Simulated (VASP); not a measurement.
# MgO (Fm-3m) in VASP: a series of runs

The runs below take MgO through single point, with PBE.

Everything below comes from runs of VASP 6.6.1. Logs are shortened: lines on timing, memory, paths and dates and some standing lists are left out, and cuts for length are marked.

**Experimental background.**

From “Electronic structure of alkaline earth and post-transition metal oxides”, 2009, arxiv:0908.1581, for a bulk crystal of MgO: band gap 7.83 eV.

The runs below are set against these values where they give the same quantity.

## (1) The crystal as given

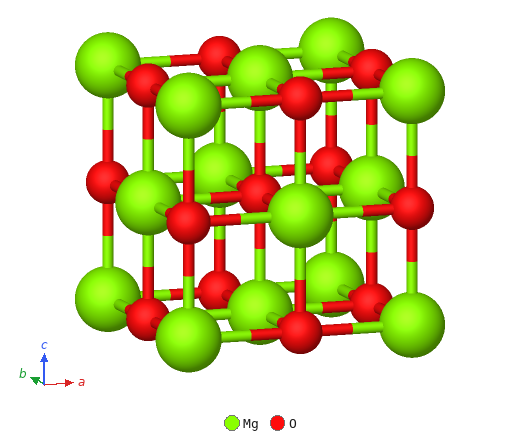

The structure, seen slightly off an axis (magnesium green, oxygen red).

## (2) Single point, PBE

The input, INCAR:

```
SYSTEM = MgO
PREC = Accurate
ENCUT = 350
EDIFF = 1E-7
ISMEAR = 0
SIGMA = 0.02
LREAL = .FALSE.
LASPH = .TRUE.
NELM = 80
ALGO = Normal
ISIF = 2
LWAVE = .FALSE.
LCHARG = .FALSE.
GGA = PE
NBANDS = 11
```

The input, KPOINTS:

```
Automatic mesh
0
G
  10 10 10
  0 0 0
```

The input, POSCAR:

```
MgO
1.0
    0.0000000000      2.1085000000      2.1085000000
    2.1085000000      0.0000000000      2.1085000000
    2.1085000000      2.1085000000      0.0000000000
Mg O
1 1
Direct
    0.0000000000      0.0000000000      0.0000000000
    0.5000000000      0.5000000000      0.5000000000
```

Potentials or basis: VASP PAW PBE potentials, release 64 (Mg, O).

Command:

```
$ cat potpaw_PBE.64/Mg/POTCAR potpaw_PBE.64/O/POTCAR > POTCAR
$ mpirun -np 1 vasp_std > vasp.out
```

OUTCAR:

```text
SYSTEM = MgO
   PREC = Accurate
   ENCUT = 350
   EDIFF = 1E-7
   ISMEAR = 0
   LREAL = .FALSE.
   LASPH = .TRUE.
   NELM = 80
   ISIF = 2
   GGA = PE

 ion  position               nearest neighbor table
   1  0.000  0.000  0.000-   2 2.11   2 2.11   2 2.11   2 2.11   2 2.11   2 2.11
   2  0.500  0.500  0.500-   1 2.11   1 2.11   1 2.11   1 2.11   1 2.11   1 2.11

  LATTYP: Found a face centered cubic cell.
 ALAT       =     4.2170000000

  Lattice vectors:

 A1 = (   0.0000000000,   2.1085000000,   2.1085000000)
 A2 = (   2.1085000000,   0.0000000000,   2.1085000000)
 A3 = (   2.1085000000,   2.1085000000,   0.0000000000)

Analysis of symmetry for initial positions (statically):
=====================================================================
 Subroutine PRICEL returns:
 Original cell was already a primitive cell.

 Routine SETGRP: Setting up the symmetry group for a
 face centered cubic supercell.

 Subroutine GETGRP returns: Found 48 space group operations
 (whereof 48 operations were pure point group operations)
 out of a pool of 48 trial point group operations.

The static configuration has the point symmetry O_h .

Analysis of symmetry for dynamics (positions and initial velocities):
=====================================================================
 Subroutine PRICEL returns:
 Original cell was already a primitive cell.

 Routine SETGRP: Setting up the symmetry group for a
 face centered cubic supercell.

 Subroutine GETGRP returns: Found 48 space group operations
 (whereof 48 operations were pure point group operations)
 out of a pool of 48 trial point group operations.

The dynamic configuration has the point symmetry O_h .

 Subroutine INISYM returns: Found 48 space group operations
 (whereof 48 operations are pure point group operations),
 and found     1 'primitive' translations

----------------------------------------------------------------------------------------

                                     Primitive cell

  volume of cell :      18.7478

  direct lattice vectors                    reciprocal lattice vectors
     0.000000000  2.108500000  2.108500000    -0.237135404  0.237135404  0.237135404
     2.108500000  0.000000000  2.108500000     0.237135404 -0.237135404  0.237135404
     2.108500000  2.108500000  0.000000000     0.237135404  0.237135404 -0.237135404

  length of vectors
     2.981869296  2.981869296  2.981869296     0.410730569  0.410730569  0.410730569

  position of ions in fractional coordinates (direct lattice)
     0.000000000  0.000000000  0.000000000
     0.500000000  0.500000000  0.500000000

  ion indices of the primitive-cell ions
   primitive index   ion index
                 1           1
                 2           2

----------------------------------------------------------------------------------------

 KPOINTS: Automatic mesh

Automatic generation of k-mesh.
 Grid dimensions read from file:
 generate k-points for:   10   10   10

 Generating k-lattice:

  Cartesian coordinates                     Fractional coordinates (reciprocal lattice)
    -0.023713540  0.023713540  0.023713540     0.100000000  0.000000000  0.000000000
     0.023713540 -0.023713540  0.023713540     0.000000000  0.100000000  0.000000000
     0.023713540  0.023713540 -0.023713540     0.000000000  0.000000000  0.100000000

  Length of vectors
     0.041073057  0.041073057  0.041073057

  Shift w.r.t. Gamma in fractional coordinates (k-lattice)
     0.000000000  0.000000000  0.000000000

 Subroutine IBZKPT returns following result:
 ===========================================

 Found     47 irreducible k-points:

 Following reciprocal coordinates:
            Coordinates               Weight
  0.000000  0.000000  0.000000      1.000000
  0.100000  0.000000  0.000000      8.000000
  0.200000  0.000000  0.000000      8.000000
  0.300000  0.000000  0.000000      8.000000
  0.400000  0.000000  0.000000      8.000000
  0.500000  0.000000  0.000000      4.000000
[... 16 lines left out ...]
  0.300000  0.300000  0.000000      6.000000
  0.400000  0.300000  0.000000     24.000000
 [... further k-points ...]
   k-points           NKPTS =     47   k-points in BZ     NKDIM =     47   number of bands    NBANDS=     11
   number of dos      NEDOS =    301   number of ions     NIONS =      2
   total plane-waves  NPLWV =   5832
   dimension x,y,z NGX =    18 NGY =   18 NGZ =   18
   dimension x,y,z NGXF=    36 NGYF=   36 NGZF=   36
   ions per type =               1   1
   NGX,Y,Z   is equivalent  to a cutoff of  10.04, 10.04, 10.04 a.u.
   NGXF,Y,Z  is equivalent  to a cutoff of  20.07, 20.07, 20.07 a.u.
 SYSTEM =  MgO
   PREC   = accura    normal or accurate (medium, high low for compatibility)
   ISTART =      0    job   : 0-new  1-cont  2-samecut
   ICHARG =      2    charge: 1-file 2-atom 10-const
   ISPIN  =      1    spin polarized calculation?
   LNONCOLLINEAR =      F non collinear calculations
   LSORBIT =      F    spin-orbit coupling
   LASPH  =      T    aspherical Exc in radial PAW
   ENCUT  =  350.0 eV  25.72 Ry    5.07 a.u.   4.55  4.55  4.55*2*pi/ulx,y,z
   NELM   =     80;   NELMIN=  2; NELMDL= -5     # of ELM steps
   EDIFF  = 0.1E-06   stopping-criterion for ELM
   LREAL  =      F    real-space projection
   EDIFFG = 0.1E-05   stopping-criterion for IOM
   NSW    =      0    number of steps for IOM
   IBRION =     -1    ionic relax: 0-MD 1-quasi-New 2-CG
   NFREE  =      0    steps in history (QN), initial steepest desc. (CG)
   ISIF   =      2    stress and relaxation
   ISYM   =      2    0-nonsym 1-usesym 2-fastsym
   POTIM  = 0.5000    time-step for ionic-motion
   TEBEG  =    0.0;   TEEND  =   0.0 temperature during run
   PSTRESS=    0.0 pullay stress
   NELECT =       8.0000    total number of electrons
   NUPDOWN=      -1.0000    fix difference up-down
   EMIN   =  10.00;   EMAX   =-10.00  energy-range for DOS
   EFERMI =   0.00;   METHOD = LEGACY
   ISMEAR =     0;   SIGMA  =   0.02  broadening in eV -4-tet -1-fermi 0-gaus
   EFERMI_NEDOS =   21; number of points for ismear=-14 and -15
   IALGO  =     38    algorithm
   IMIX   =      4    mixing-type and parameters
     AMIX     =   0.40;   BMIX     =  1.00
     AMIX_MAG =   1.60;   BMIX_MAG =  1.00
  volume/ion in A,a.u.               =       9.37        63.26
  Fermi-wavevector in a.u.,A,eV,Ry     =   1.232503  2.329092 20.668107  1.519063
  Thomas-Fermi vector in A             =   2.367270
   LORBIT       =      0    0 simple, 1 ext, 2 COOP (PROOUT), +10 PAW based schemes
   GGA     = PE    functional components
   LHFCALC =     F    Hartree Fock is set to
   AEXX    =    0.0000 exact exchange contribution
   IVDW    =     0    specifies the selected vdW correction
   LEPSILON=     F    determine dielectric tensor
   LRPA    =     F    only Hartree local field effects (RPA)
 non-spin polarized calculation
 Gauss-broadening in eV      SIGMA  =   0.02
  energy-cutoff  :      350.00
  volume of cell :       18.75
 maximum number of plane-waves:       291
   NGX =  9   NGY =  9   NGZ =  9

 number of electron       7.9999994 magnetization

 Free energy of the ion-electron system (eV)
  ---------------------------------------------------
  entropy T*S    EENTRO =        -0.00000000
  ext. energy  EPLUGINS =         0.00000000
  ---------------------------------------------------
  free energy    TOTEN  =       -11.97469730 eV

  energy without entropy =      -11.97469730  energy(sigma->0) =      -11.97469730

 E-fermi :   3.2438     XC(G=0): -11.0582

 val. band max:        3.1276700955   @ k =   0.0000   0.0000   0.0000
 cond. band min:       7.8316400641   @ k =   0.0000   0.0000   0.0000
 fundamental gap:      4.7039699686
 Fermi energy:         3.2438078311

 k-point     1 :       0.0000    0.0000    0.0000
  band No.  band energies     occupation
      1     -14.1246      2.00000
      2       3.1277      2.00000
      3       3.1277      2.00000
      4       3.1277      2.00000
      5       7.8316      0.00000
      6      18.9546      0.00000
      7      18.9546      0.00000
      8      18.9546      0.00000
      9      22.8723      0.00000
     10      24.6259      0.00000
     11      24.6259      0.00000

 k-point     2 :       0.1000    0.0000    0.0000
  band No.  band energies     occupation
      1     -14.0191      2.00000
      2       2.4793      2.00000
      3       3.0667      2.00000
      4       3.0667      2.00000
      5       8.4646      0.00000
      6      17.7109      0.00000
      7      19.1938      0.00000
      8      19.1938      0.00000
      9      23.8945      0.00000
     10      23.8945      0.00000
     11      24.5217      0.00000

 k-point     3 :       0.2000    0.0000    0.0000
  band No.  band energies     occupation
      1     -13.7333      2.00000
      2       1.1565      2.00000
      3       2.8941      2.00000
      4       2.8942      2.00000
      5       9.6647      0.00000
      6      16.1992      0.00000
      7      19.6733      0.00000
      8      19.6734      0.00000
      9      23.2054      0.00000
     10      23.2054      0.00000
     11      25.3889      0.00000

 k-point     4 :       0.3000    0.0000    0.0000
  band No.  band energies     occupation
      1     -13.3474      2.00000
      2      -0.1545      2.00000
      3       2.6839      2.00000
      4       2.6840      2.00000
      5      10.6115      0.00000
      6      15.5131      0.00000
      7      19.7783      0.00000
      8      19.7783      0.00000
      9      23.6608      0.00000
     10      23.6608      0.00000
     11      24.7681      0.00000
[... 239 lines left out ...]
 k-point    22 :      -0.2000    0.2000    0.0000
  band No.  band energies     occupation
      1     -13.2303      2.00000
      2       0.0491      2.00000
      3       1.8006      2.00000
      4       2.6858      2.00000
      5      11.5769      0.00000
      6      15.0740      0.00000
      7      18.2549      0.00000
      8      20.9249      0.00000
      9      21.6260      0.00000
     10      24.5235      0.00000
     11      27.9636      0.00000

 k-point    23 :       0.3000    0.3000    0.0000
  band No.  band energies     occupation
      1     -13.1492      2.00000
      2      -0.0092      2.00000
      3       2.1886      2.00000
      4       2.1886      2.00000
      5      11.9663      0.00000
      6      13.6028      0.00000
      7      17.5651      0.00000
      8      21.0869      0.00000
      9      21.0869      0.00000
     10      27.2760      0.00000
     11      30.5236      0.00000

 k-point    24 :       0.4000    0.3000    0.0000
  band No.  band energies     occupation
      1     -12.9014      2.00000
      2      -0.4186      2.00000
      3       1.8289      2.00000
      4       2.0458      2.00000
      5      12.7173      0.00000
      6      13.3467      0.00000
      7      16.7645      0.00000
      8      21.3352      0.00000
      9      21.5426      0.00000
     10      28.0254      0.00000
     11      30.1110      0.00000

 [... further k-points ...]
[... 5 lines left out ...]
  --------------------------------------------------------------------------------------
  -------------------------------------------------------------------------------------
  Total       -1.3884787     -1.3884787     -1.3884787     -0.0000000      0.0000000      0.0000000
  in kB     -118.6585398   -118.6585398   -118.6585398     -0.0000000      0.0000000      0.0000000
  external PRESSURE =    -118.6585398 kB  Pullay stress =       0.0000000 kB

 VOLUME and BASIS-vectors are now :
 -----------------------------------------------------------------------------
  energy-cutoff  :      350.00
  volume of cell :       18.75
      direct lattice vectors                 reciprocal lattice vectors
     0.000000000  2.108500000  2.108500000    -0.237135404  0.237135404  0.237135404
     2.108500000  0.000000000  2.108500000     0.237135404 -0.237135404  0.237135404
     2.108500000  2.108500000  0.000000000     0.237135404  0.237135404 -0.237135404

 POSITION                                       TOTAL-FORCE (eV/Angst)
 -----------------------------------------------------------------------------------
      0.00000      0.00000      0.00000         0.000000      0.000000      0.000000
      2.10850      2.10850      2.10850        -0.000000     -0.000000     -0.000000
 -----------------------------------------------------------------------------------
    total drift:                               -0.000000     -0.000000     -0.000000

  FREE ENERGIE OF THE ION-ELECTRON SYSTEM (eV)
  ---------------------------------------------------
  free  energy   TOTEN  =       -11.9746973014 eV

  energy  without entropy=      -11.9746973014  energy(sigma->0) =      -11.97469730
```

It took 6.6 s on 1 thread of Intel Xeon Platinum 8488C (Sapphire Rapids), shared host; peak memory 0.12 GiB.

The run converged, but a check on its numbers failed (symmetry, net force, bounds or a known fault of this set-up), so they aren't taken as properties of the crystal.

Caveat: the cutoff lies under the usual one of these potentials, so the numbers hold a large basis-set error.

(Part 1 of 2 ends here.)

Checking the settings:

There is a fault in the input of the VASP run above. ENCUT = 350 eV lies below the default cutoff (ENMAX) of the O potential. An incomplete basis shows most in the stress, where it acts as a false pressure (Pulay stress), and so also in a relaxed cell. The usual choice for stresses is about 1.3 times the largest ENMAX.

So the calculation was run again with this line in the INCAR, all else as before:

```
ENCUT = 520
```

|  | first run | second run |
| --- | --- | --- |
| pressure (GPa) | -11.87 | 3.37 |

With the change the pressure rises by 15.24 GPa. As far as this setting goes, the second run's values are the better ones. The other settings and the input cell are as before, and weren't tested.

Both runs used VASP 6.6.1, the later one in a build with local bug fixes that don't change this comparison. The second took 11 s on one core of an Intel Xeon Platinum 8375C, on a shared host.
